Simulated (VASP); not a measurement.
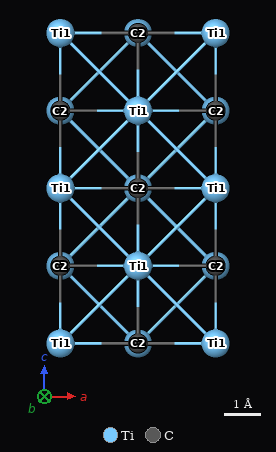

Solid TiC (set up in Fm-3m), before the relaxation. A ball-and-stick model of the conventional cell (4 times the calculation's cell), repeated 1 × 1 × 2 with one cell outlined, seen along the b axis. Lengths and directions refer to the drawn axes.

The run lets cell and atoms move.

Level of theory: VASP, Kohn-Sham DFT of a periodic cell, PBE, VASP PAW PBE potentials, recommended.

Input
```
PREC = Accurate ; ENCUT = 250
EDIFF = 1E-7 ; ISMEAR = 0
SIGMA = 0.1 ; LREAL = False
LASPH = True ; NELM = 100
ALGO = Fast ; ISIF = 3
LWAVE = False ; LCHARG = False
GGA = PE ; IBRION = 2
NSW = 80 ; EDIFFG = -0.002
```

Command:
```bash
cat potpaw_PBE.64/Ti_sv/POTCAR potpaw_PBE.64/C/POTCAR > POTCAR
mpirun -np 1 vasp_std > vasp.out
```

The structure:
```
Ti C
1.0
     0.00000    2.15930    2.15930
     2.15930    0.00000    2.15930
     2.15930    2.15930    0.00000
Ti C
1 1
Direct
  0.00000 0.00000 0.00000
  0.50000 0.50000 0.50000
```

### What does the optimiser find from here?

No atom moves by more than 0.005 Å relative to the cell. The drawn cell changes as follows: a = b = c 4.319 → 4.237 Å (−1.9 %); the volume changes by −5.5 %. Some distances before and after: Ti1–Ti1 3.054 → 2.996 Å, Ti1–C2 2.159 → 2.119 Å. The space group stays Fm-3m (No. 225). Over 6 geometry steps the energy falls by 35.5 meV per atom. All forces vanish by symmetry, so only the cell relaxes. The pressure goes from −19.67 to 0.00 GPa. At step 1 the optimiser overshot: the energy rose above the start, and later steps came back. It ran on 1 thread of Intel(R) Xeon(R) Platinum 8488C (Sapphire Rapids), on a shared host.

The end point in the same view:

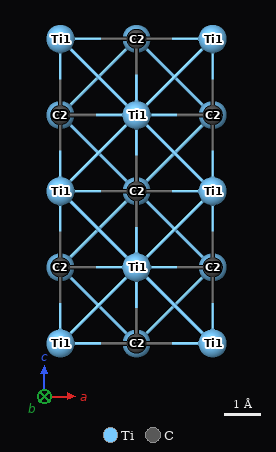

Cost: the PBE cell relaxation behind this (2 atoms in its input) took 98 s of wall time on one MPI rank of Intel Xeon Platinum 8488C (Sapphire Rapids). The machine was shared, so the time is rough.

Follow-up:

A setting needs another look in the VASP run above. ENCUT = 250 eV lies below the default cutoff (ENMAX) of the C potential. An incomplete basis shows most in the stress, where it acts as a false pressure (Pulay stress), and so also in a relaxed cell. The usual choice for stresses is about 1.3 times the largest ENMAX.

The run was repeated with this line in the INCAR, all else as before:

```
ENCUT = 520
```

|  | first run | second run |
| --- | --- | --- |
| relaxed volume per atom (Å³) | 9.51 | 10.18 |
| relaxed length of the first cell vector (Å) | 2.996 | 3.065 |

With the change the relaxed volume per atom grows by 0.67 Å³ (7.0 %). As far as this setting goes, the second run's values are the better ones. The other settings and the input cell are as before, and weren't tested. The table's cell vectors are those of the input file, which needn't be the axes named or drawn above.

Both runs used VASP 6.6.1, the later one in a build with local bug fixes that don't change this comparison. The second took 127 s on one core of an Intel Xeon 6975P-C, on a shared host.
